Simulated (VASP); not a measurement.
# Run report: AlB3P4, geometry relaxation (part 1 of 4)

AlB3P4 (P1, 8 atoms in the cell), computed with Kohn-Sham DFT of a periodic cell, PBE, VASP PAW PBE potentials, recommended, no spin polarisation (VASP 6.6.1).

The structure was built on a prototype by a generator; it need not be a known phase.

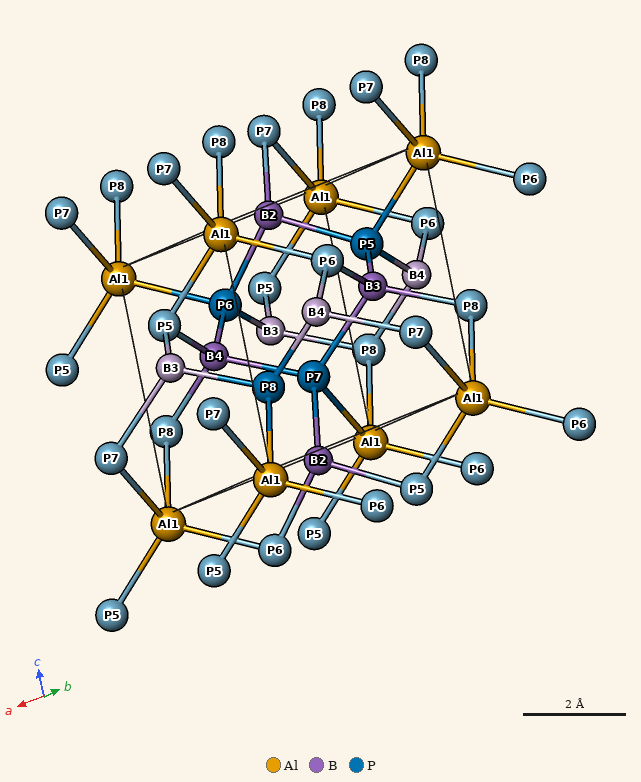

The structure as given in the input (ball-and-stick view of the cell of the calculation, set on other vectors, seen at an oblique angle; neighbours outside the cell are drawn fainter; atoms are numbered from 1 in the order of the input).

**Key numbers**

```csv
quantity,value
outcome,converged
space group (tolerance 0.01 Å),P1 (1) → I-42m (121)
electrons treated,32
free energy,−47.6073 eV
Fermi energy,7.011 eV
gap on the k-point mesh,0.93 eV
pressure,0.02 GPa
final volume,110.42 Å³
largest force (length of the vector) at the end,0.024 eV/Å
final cell,"a = 5.864 Å, b = 5.864 Å, c = 5.864 Å, α = 131.59°, β = 131.61°, γ = 70.86°"
hardware,"2 threads of AMD EPYC (Zen 3), 1656 GiB of memory available, shared host"
wall time,9.6 min (CPU time 19 min)
peak memory,0.24 GiB
```

**INCAR**
```
ALGO = Fast
EDIFF = 1E-5
EDIFFG = -0.03
ENCUT = 520
GGA = PE
IBRION = 2
ISIF = 3
ISMEAR = 0
ISYM = 0
KPAR = 2
LASPH = T
LCHARG = F
LREAL = Auto
LWAVE = F
NELM = 80
NSW = 110
PREC = Normal
SIGMA = 0.05
```

**KPOINTS**
```
k-points
0
Gamma
  5 5 5
```

**POSCAR**
```
AlB3P4
1.0
   -2.4970147500      2.4510105700      4.9304006200
    2.3367327800     -2.4963283200      4.8725669800
    2.4691362000      2.4684497800     -4.9531980600
Al B P
1 3 4
Direct
    0.9888192700      0.9687717500      0.9955339600
    0.4916812900      0.4631841400      0.9872847800
    0.7633926600      0.2915190200      0.5170665200
    0.2540222600      0.7425406500      0.4754538900
    0.1262095400      0.5718115000      0.9888165100
    0.5640903800      0.0854807400      0.9503977100
    0.8749978100      0.8724515300      0.4557536700
    0.4058068900      0.4298119000      0.5209757400
```

Run as:
```bash
cat potpaw_PBE.64/Al/POTCAR potpaw_PBE.64/B/POTCAR potpaw_PBE.64/P/POTCAR > POTCAR
mpirun -np 2 vasp_std > vasp.out
```

**OSZICAR**
```
N       E                     dE             d eps       ncg     rms          rms(c)
DAV:   1     0.103507619486E+03    0.10351E+03   -0.13359E+04  2646   0.129E+03
DAV:   2    -0.382396467286E+02   -0.14175E+03   -0.13505E+03  3456   0.206E+02
DAV:   3    -0.465283820773E+02   -0.82887E+01   -0.80902E+01  3466   0.499E+01
DAV:   4    -0.467046328403E+02   -0.17625E+00   -0.17515E+00  3404   0.756E+00
DAV:   5    -0.467095366602E+02   -0.49038E-02   -0.48987E-02  3446   0.115E+00    0.121E+01
RMM:   6    -0.452523594591E+02    0.14572E+01   -0.23161E+00  2646   0.685E+00    0.708E+00
RMM:   7    -0.450511730410E+02    0.20119E+00   -0.18881E+00  2646   0.602E+00    0.210E+00
RMM:   8    -0.450314854090E+02    0.19688E-01   -0.21585E-01  2646   0.278E+00    0.421E-01
RMM:   9    -0.450329464880E+02   -0.14611E-02   -0.41982E-02  2768   0.110E+00    0.220E-01
RMM:  10    -0.450336649676E+02   -0.71848E-03   -0.83779E-03  2799   0.510E-01    0.118E-01
RMM:  11    -0.450336893556E+02   -0.24388E-04   -0.14268E-03  2703   0.237E-01    0.628E-02
RMM:  12    -0.450337264897E+02   -0.37134E-04   -0.36859E-04  2807   0.110E-01    0.254E-02
RMM:  13    -0.450337367207E+02   -0.10231E-04   -0.71629E-05  2496   0.518E-02    0.132E-02
RMM:  14    -0.450337374510E+02   -0.73026E-06   -0.27471E-05  1784   0.282E-02
   1 F= -.45033737E+02 E0= -.45033455E+02  d E =-.450337E+02
       N       E                     dE             d eps       ncg     rms          rms(c)
DAV:   1    -0.464384793606E+02   -0.14047E+01   -0.14403E+02  2666   0.742E+01    0.109E+01
RMM:   2    -0.470907581084E+02   -0.65228E+00   -0.94338E+00  2646   0.198E+01    0.247E+00
RMM:   3    -0.470815089152E+02    0.92492E-02   -0.12896E+00  2657   0.781E+00    0.255E+00
RMM:   4    -0.470689966576E+02    0.12512E-01   -0.26117E-01  2677   0.334E+00    0.126E+00
RMM:   5    -0.470703292111E+02   -0.13326E-02   -0.55670E-02  2764   0.146E+00    0.230E-01
RMM:   6    -0.470715227213E+02   -0.11935E-02   -0.13649E-02  2833   0.708E-01    0.152E-01
RMM:   7    -0.470717707516E+02   -0.24803E-03   -0.26788E-03  2905   0.307E-01    0.906E-02
RMM:   8    -0.470718061762E+02   -0.35425E-04   -0.45869E-04  2694   0.130E-01    0.276E-02
RMM:   9    -0.470718095371E+02   -0.33610E-05   -0.11569E-04  2548   0.643E-02    0.203E-02
RMM:  10    -0.470718113759E+02   -0.18388E-05   -0.30487E-05  1945   0.315E-02
   2 F= -.47071811E+02 E0= -.47071811E+02  d E =-.203807E+01
       N       E                     dE             d eps       ncg     rms          rms(c)
DAV:   1    -0.470836732878E+02   -0.11864E-01   -0.10212E+00  3246   0.607E+00    0.616E-01
RMM:   2    -0.470877297657E+02   -0.40565E-02   -0.58081E-02  2647   0.153E+00    0.193E-01
RMM:   3    -0.470878826872E+02   -0.15292E-03   -0.94478E-03  2677   0.638E-01    0.108E-01
RMM:   4    -0.470879070995E+02   -0.24412E-04   -0.18902E-03  2718   0.272E-01    0.595E-02
RMM:   5    -0.470879210625E+02   -0.13963E-04   -0.34388E-04  2796   0.114E-01    0.172E-02
RMM:   6    -0.470879279984E+02   -0.69359E-05   -0.80613E-05  2442   0.535E-02
   3 F= -.47087928E+02 E0= -.47087928E+02  d E =-.205419E+01
       N       E                     dE             d eps       ncg     rms          rms(c)
DAV:   1    -0.474225119611E+02   -0.33459E+00   -0.39398E+01  2721   0.388E+01    0.490E+00
RMM:   2    -0.474784154160E+02   -0.55903E-01   -0.18133E+00  2646   0.896E+00    0.143E+00
RMM:   3    -0.474576891336E+02    0.20726E-01   -0.31178E-01  2648   0.362E+00    0.741E-01
RMM:   4    -0.474576527305E+02    0.36403E-04   -0.61119E-02  2686   0.150E+00    0.529E-01
RMM:   5    -0.474577776461E+02   -0.12492E-03   -0.10002E-02  2711   0.631E-01    0.818E-02
RMM:   6    -0.474580041147E+02   -0.22647E-03   -0.29307E-03  2761   0.311E-01    0.890E-02
RMM:   7    -0.474580471245E+02   -0.43010E-04   -0.57456E-04  2819   0.141E-01    0.214E-02
RMM:   8    -0.474580548947E+02   -0.77702E-05   -0.12654E-04  2660   0.636E-02    0.276E-02
RMM:   9    -0.474580559632E+02   -0.10685E-05   -0.24794E-05  1778   0.299E-02
   4 F= -.47458056E+02 E0= -.47458056E+02  d E =-.370128E+00
       N       E                     dE             d eps       ncg     rms          rms(c)
DAV:   1    -0.474927411897E+02   -0.34686E-01   -0.19960E+00  2911   0.884E+00    0.945E-01
RMM:   2    -0.474965558758E+02   -0.38147E-02   -0.94166E-02  2646   0.203E+00    0.345E-01
RMM:   3    -0.474953883638E+02    0.11675E-02   -0.15221E-02  2652   0.811E-01    0.160E-01
RMM:   4    -0.474953291098E+02    0.59254E-04   -0.33914E-03  2686   0.352E-01    0.867E-02
RMM:   5    -0.474953318416E+02   -0.27319E-05   -0.48515E-04  2760   0.138E-01    0.310E-02
RMM:   6    -0.474953372528E+02   -0.54111E-05   -0.11624E-04  2627   0.647E-02    0.135E-02
RMM:   7    -0.474953399038E+02   -0.26510E-05   -0.26289E-05  1798   0.299E-02
   5 F= -.47495340E+02 E0= -.47495340E+02  d E =-.407412E+00
       N       E                     dE             d eps       ncg     rms          rms(c)
DAV:   1    -0.475668830389E+02   -0.71546E-01   -0.64162E+00  2786   0.153E+01    0.149E+00
RMM:   2    -0.475856104491E+02   -0.18727E-01   -0.29232E-01  2646   0.357E+00    0.444E-01
RMM:   3    -0.475849764694E+02    0.63398E-03   -0.42425E-02  2653   0.145E+00    0.255E-01
RMM:   4    -0.475847154720E+02    0.26100E-03   -0.87131E-03  2674   0.603E-01    0.132E-01
RMM:   5    -0.475848243604E+02   -0.10889E-03   -0.15617E-03  2852   0.238E-01    0.423E-02
RMM:   6    -0.475848516125E+02   -0.27252E-04   -0.27570E-04  2744   0.105E-01    0.849E-03
RMM:   7    -0.475848568667E+02   -0.52542E-05   -0.57597E-05  2277   0.463E-02
   6 F= -.47584857E+02 E0= -.47584857E+02  d E =-.895170E-01
       N       E                     dE             d eps       ncg     rms          rms(c)
DAV:   1    -0.475855730949E+02   -0.72148E-03   -0.52217E-02  3276   0.138E+00    0.130E-01
RMM:   2    -0.475857243379E+02   -0.15124E-03   -0.23742E-03  2646   0.320E-01    0.401E-02
RMM:   3    -0.475857197419E+02    0.45960E-05   -0.34761E-04  2653   0.130E-01    0.232E-02
RMM:   4    -0.475857178113E+02    0.19306E-05   -0.71783E-05  2628   0.540E-02
   7 F= -.47585718E+02 E0= -.47585718E+02  d E =-.903779E-01
       N       E                     dE             d eps       ncg     rms          rms(c)
DAV:   1    -0.475968383508E+02   -0.11119E-01   -0.66817E-01  2781   0.523E+00    0.437E-01
RMM:   2    -0.475986458685E+02   -0.18075E-02   -0.25547E-02  2646   0.106E+00    0.122E-01
RMM:   3    -0.475988285691E+02   -0.18270E-03   -0.40903E-03  2663   0.433E-01    0.807E-02
RMM:   4    -0.475988608452E+02   -0.32276E-04   -0.76992E-04  2734   0.178E-01    0.411E-02
RMM:   5    -0.475988691320E+02   -0.82868E-05   -0.12558E-04  2722   0.744E-02    0.789E-03
RMM:   6    -0.475988721904E+02   -0.30584E-05   -0.30524E-05  1876   0.346E-02
   8 F= -.47598872E+02 E0= -.47598872E+02  d E =-.131544E-01
       N       E                     dE             d eps       ncg     rms          rms(c)
DAV:   1    -0.475989696937E+02   -0.10056E-03   -0.72511E-03  3276   0.544E-01    0.460E-02
RMM:   2    -0.475989904904E+02   -0.20797E-04   -0.28835E-04  2646   0.112E-01    0.126E-02
RMM:   3    -0.475989928697E+02   -0.23792E-05   -0.48092E-05  2165   0.460E-02
   9 F= -.47598993E+02 E0= -.47598993E+02  d E =-.132751E-01
       N       E                     dE             d eps       ncg     rms          rms(c)
DAV:   1    -0.476036224991E+02   -0.46320E-02   -0.19563E-01  2701   0.290E+00    0.201E-01
RMM:   2    -0.476038401108E+02   -0.21761E-03   -0.54540E-03  2646   0.490E-01    0.710E-02
RMM:   3    -0.476038714726E+02   -0.31362E-04   -0.11568E-03  2679   0.215E-01    0.451E-02
RMM:   4    -0.476038795878E+02   -0.81152E-05   -0.20471E-04  2751   0.903E-02    0.205E-02
RMM:   5    -0.476038819759E+02   -0.23881E-05   -0.31499E-05  1858   0.369E-02
  10 F= -.47603882E+02 E0= -.47603882E+02  d E =-.488911E-02
       N       E                     dE             d eps       ncg     rms          rms(c)
DAV:   1    -0.476048448776E+02   -0.96529E-03   -0.81020E-02  3061   0.186E+00    0.127E-01
RMM:   2    -0.476049416198E+02   -0.96742E-04   -0.22984E-03  2646   0.318E-01    0.452E-02
RMM:   3    -0.476049569756E+02   -0.15356E-04   -0.48900E-04  2686   0.139E-01    0.302E-02
RMM:   4    -0.476049603937E+02   -0.34181E-05   -0.84071E-05  2702   0.585E-02
  11 F= -.47604960E+02 E0= -.47604960E+02  d E =-.596752E-02
       N       E                     dE             d eps       ncg     rms          rms(c)
DAV:   1    -0.476066342374E+02   -0.16773E-02   -0.10655E-01  2791   0.205E+00    0.222E-01
RMM:   2    -0.476065561932E+02    0.78044E-04   -0.44013E-03  2646   0.439E-01    0.868E-02
RMM:   3    -0.476064230275E+02    0.13317E-03   -0.93477E-04  2648   0.192E-01    0.360E-02
RMM:   4    -0.476064211816E+02    0.18459E-05   -0.20580E-04  2697   0.861E-02    0.236E-02
RMM:   5    -0.476064194537E+02    0.17278E-05   -0.27075E-05  1771   0.342E-02
  12 F= -.47606419E+02 E0= -.47606419E+02  d E =-.145906E-02
       N       E                     dE             d eps       ncg     rms          rms(c)
DAV:   1    -0.476064280714E+02   -0.68899E-05   -0.44687E-04  3271   0.133E-01    0.177E-02
RMM:   2    -0.476064275407E+02    0.53072E-06   -0.17162E-05  1504   0.275E-02
  13 F= -.47606428E+02 E0= -.47606428E+02  d E =-.146715E-02
       N       E                     dE             d eps       ncg     rms          rms(c)
DAV:   1    -0.476070054019E+02   -0.57733E-03   -0.27186E-02  2676   0.108E+00    0.743E-02
RMM:   2    -0.476070215229E+02   -0.16121E-04   -0.65573E-04  2646   0.170E-01    0.278E-02
RMM:   3    -0.476070228128E+02   -0.12899E-05   -0.15057E-04  2688   0.765E-02    0.170E-02
RMM:   4    -0.476070240384E+02   -0.12257E-05   -0.25695E-05  1729   0.329E-02
  14 F= -.47607024E+02 E0= -.47607024E+02  d E =-.596498E-03
       N       E                     dE             d eps       ncg     rms          rms(c)
DAV:   1    -0.476071130591E+02   -0.90246E-04   -0.86080E-03  3161   0.604E-01    0.410E-02
RMM:   2    -0.476071193700E+02   -0.63109E-05   -0.20993E-04  2646   0.964E-02    0.158E-02
RMM:   3    -0.476071203348E+02   -0.96478E-06   -0.48632E-05  2219   0.431E-02
  15 F= -.47607120E+02 E0= -.47607120E+02  d E =-.692794E-03
       N       E                     dE             d eps       ncg     rms          rms(c)
DAV:   1    -0.476072764939E+02   -0.15712E-03   -0.11617E-02  2761   0.662E-01    0.581E-02
RMM:   2    -0.476073049920E+02   -0.28498E-04   -0.47494E-04  2646   0.144E-01    0.188E-02
RMM:   3    -0.476073088292E+02   -0.38371E-05   -0.86810E-05  2675   0.622E-02
  16 F= -.47607309E+02 E0= -.47607309E+02  d E =-.188494E-03
```

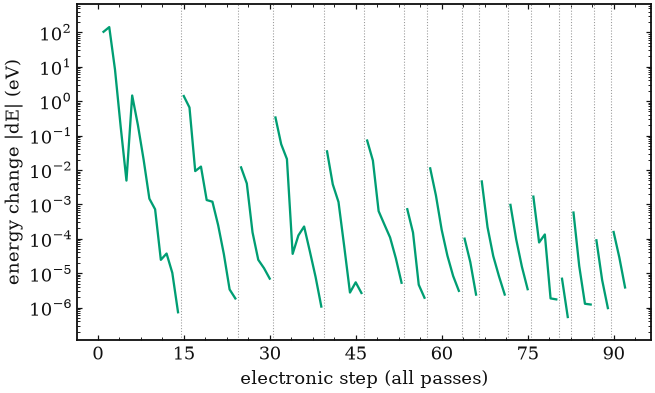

Convergence of the self-consistent field: energy change |dE| against the electronic step. Each stretch between dotted lines is the SCF of one geometry step of a relaxation. The 16 ionic steps take 2 to 14 electronic steps each. The density is held fixed in the first few steps, and dE rises again when its update begins.

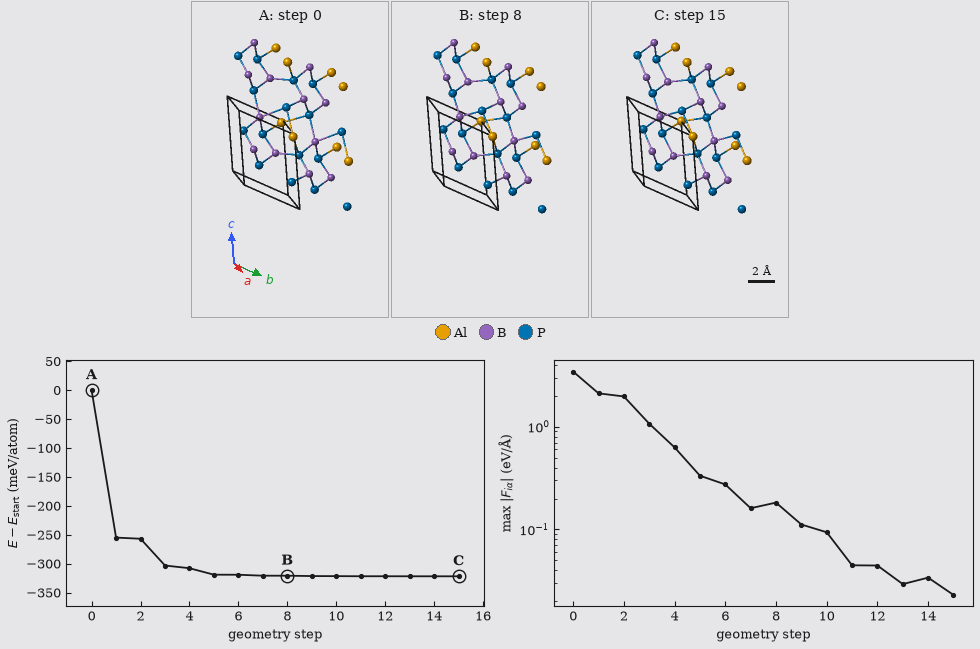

Frames of the relaxation (ball-and-stick view of the reduced cell, repeated 1 × 2 × 2, seen slightly off an axis) above the curves, on which the letters mark them (steps are counted from 0).

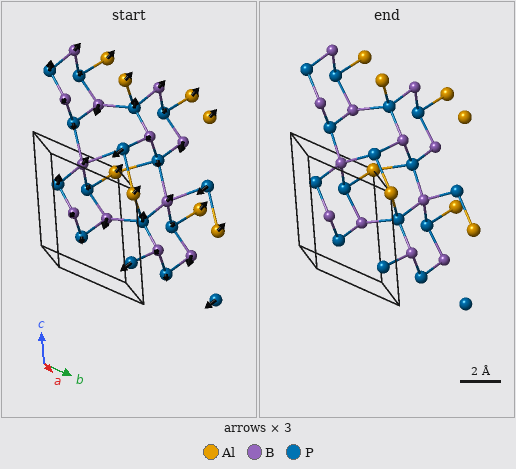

Before (left) and after (right) the relaxation, at one scale (ball-and-stick view of the reduced cell, repeated 1 × 2 × 2, seen slightly off an axis). The black arrows give the displacements (without the part carried along by the change of the cell), magnified 3 times. The energy falls by 322 meV per atom in 15 geometry steps. Largest force component: 3.4 eV/Å at the start, 0.023 eV/Å at the end. The atom that moves furthest relative to the cell is P8 (0.25 Å). Largest moves by element: P 0.25 Å, B 0.24 Å, Al 0.19 Å. Cell: a 4.807 → 4.809 Å (0.0 %), b 4.920 → 4.806 Å (−2.3 %), c 5.893 → 5.863 Å (−0.5 %), α 113.9° → 114.2°, β 112.1° → 114.2°, γ 90.7° → 90.0°. Volume −4.7 %. Among the contacts that change: B2–P8 2.374 → 1.987 Å, B2–P7 2.222 → 1.987 Å, B4–P6 1.821 → 2.035 Å, Al1–P7 2.490 → 2.281 Å. Among the angles that change: P7–Al1–P8 94.8° → 111.5°, Al1–P8–B2 89.2° → 105.4°, B3–P6–B4 129.4° → 113.3°. The space group (tolerance 0.01 Å) goes from P1 (No. 1) to I-42m (No. 121). (Atoms are counted from 1 in the order of the input.)

**Parts of OUTCAR**
```
EDIFF = 1E-5
   EDIFFG = -0.03
   ENCUT = 520
   GGA = PE
   IBRION = 2
   ISIF = 3
   ISMEAR = 0
   ISYM = 0
   LASPH = T
   LREAL = Auto
   NELM = 80
   NSW = 110
   PREC = Normal

 ion  position               nearest neighbor table
   1  0.989  0.969  0.996-   5 2.21   6 2.30   8 2.46   7 2.49
   2  0.492  0.463  0.987-   6 2.02   5 2.09   7 2.22   8 2.37
   3  0.763  0.292  0.517-   5 1.83   8 2.05   6 2.11   7 2.18
   4  0.254  0.743  0.475-   6 1.82   8 1.90   5 1.93   7 2.11
   5  0.126  0.572  0.989-   3 1.83   4 1.93   2 2.09   1 2.21
   6  0.564  0.085  0.950-   4 1.82   2 2.02   3 2.11   1 2.30   8 2.88
   7  0.875  0.872  0.456-   4 2.11   3 2.18   2 2.22   1 2.49
   8  0.406  0.430  0.521-   4 1.90   3 2.05   2 2.37   1 2.46   6 2.88

IMPORTANT INFORMATION: All symmetrisations will be switched off!
NOSYMM: (Re-)initialisation of all symmetry stuff for point group C_1.

----------------------------------------------------------------------------------------

                                     Primitive cell

  volume of cell :     115.8441

  direct lattice vectors                    reciprocal lattice vectors
    -2.497014750  2.451010570  4.930400620     0.002910133  0.203768134  0.102999499
     2.336732780 -2.496328320  4.872566980     0.209857831  0.001677927  0.105448932
     2.469136200  2.468449780 -4.953198060     0.209338380  0.204480890  0.004368043

  length of vectors
     6.045774206  5.952636739  6.060037039     0.228339261  0.234867201  0.292667169

  position of ions in fractional coordinates (direct lattice)
     0.988819270  0.968771750  0.995533960
     0.491681290  0.463184140  0.987284780
     0.763392660  0.291519020  0.517066520
     0.254022260  0.742540650  0.475453890
     0.126209540  0.571811500  0.988816510
     0.564090380  0.085480740  0.950397710
     0.874997810  0.872451530  0.455753670
     0.405806890  0.429811900  0.520975740

  ion indices of the primitive-cell ions
   primitive index   ion index
                 1           1
                 2           2
                 3           3
                 4           4
                 5           5
                 6           6
                 7           7
                 8           8

----------------------------------------------------------------------------------------

 KPOINTS: k-points

Automatic generation of k-mesh.
 Grid dimensions read from file:
 generate k-points for:    5    5    5

 Generating k-lattice:

  Cartesian coordinates                     Fractional coordinates (reciprocal lattice)
     0.000582027  0.040753627  0.020599900     0.200000000 -0.000000000  0.000000000
     0.041971566  0.000335585  0.021089786     0.000000000  0.200000000 -0.000000000
     0.041867676  0.040896178  0.000873609    -0.000000000 -0.000000000  0.200000000

  Length of vectors
     0.045667852  0.046973440  0.058533434

  Shift w.r.t. Gamma in fractional coordinates (k-lattice)
     0.000000000  0.000000000  0.000000000

 Subroutine IBZKPT returns following result:
 ===========================================

 Found     63 irreducible k-points:
```

(Continued in part 2 of 4.)

Follow-up:

The output of the VASP run above holds a warning:

```
You have a (more or less) 'small supercell' and for smaller cells
it is recommended to use the reciprocal-space projection scheme!
The real-space optimization is not efficient for small cells and it
is also less accurate ...
Therefore, set LREAL=.FALSE. in the INCAR file.
```

LREAL = Auto evaluates the projectors on a real-space grid. That approximation is meant to save time in large cells, and LREAL = .FALSE. avoids its error.

So the calculation was run again with this line in the INCAR, all else as before:

```
LREAL = .FALSE.
```

The warning no longer appears.

|  | first run | second run |
| --- | --- | --- |
| energy per atom, σ → 0 (eV) | -5.9509 | -5.9506 |
| relaxed volume per atom (Å³) | 13.80 | 13.80 |
| relaxed length of the first cell vector (Å) | 5.864 | 5.863 |
| relaxed length of the second cell vector (Å) | 5.864 | 5.864 |
| relaxed length of the third cell vector (Å) | 5.864 | 5.864 |
| gap on the k mesh (eV) | 0.93 | 0.93 |

Here the values hardly move, which could only be known by checking.

Both runs used VASP 6.6.1, the later one in a build with local bug fixes. The second took 6.5 min on one core of an Intel Xeon 6975P-C, on a shared host.
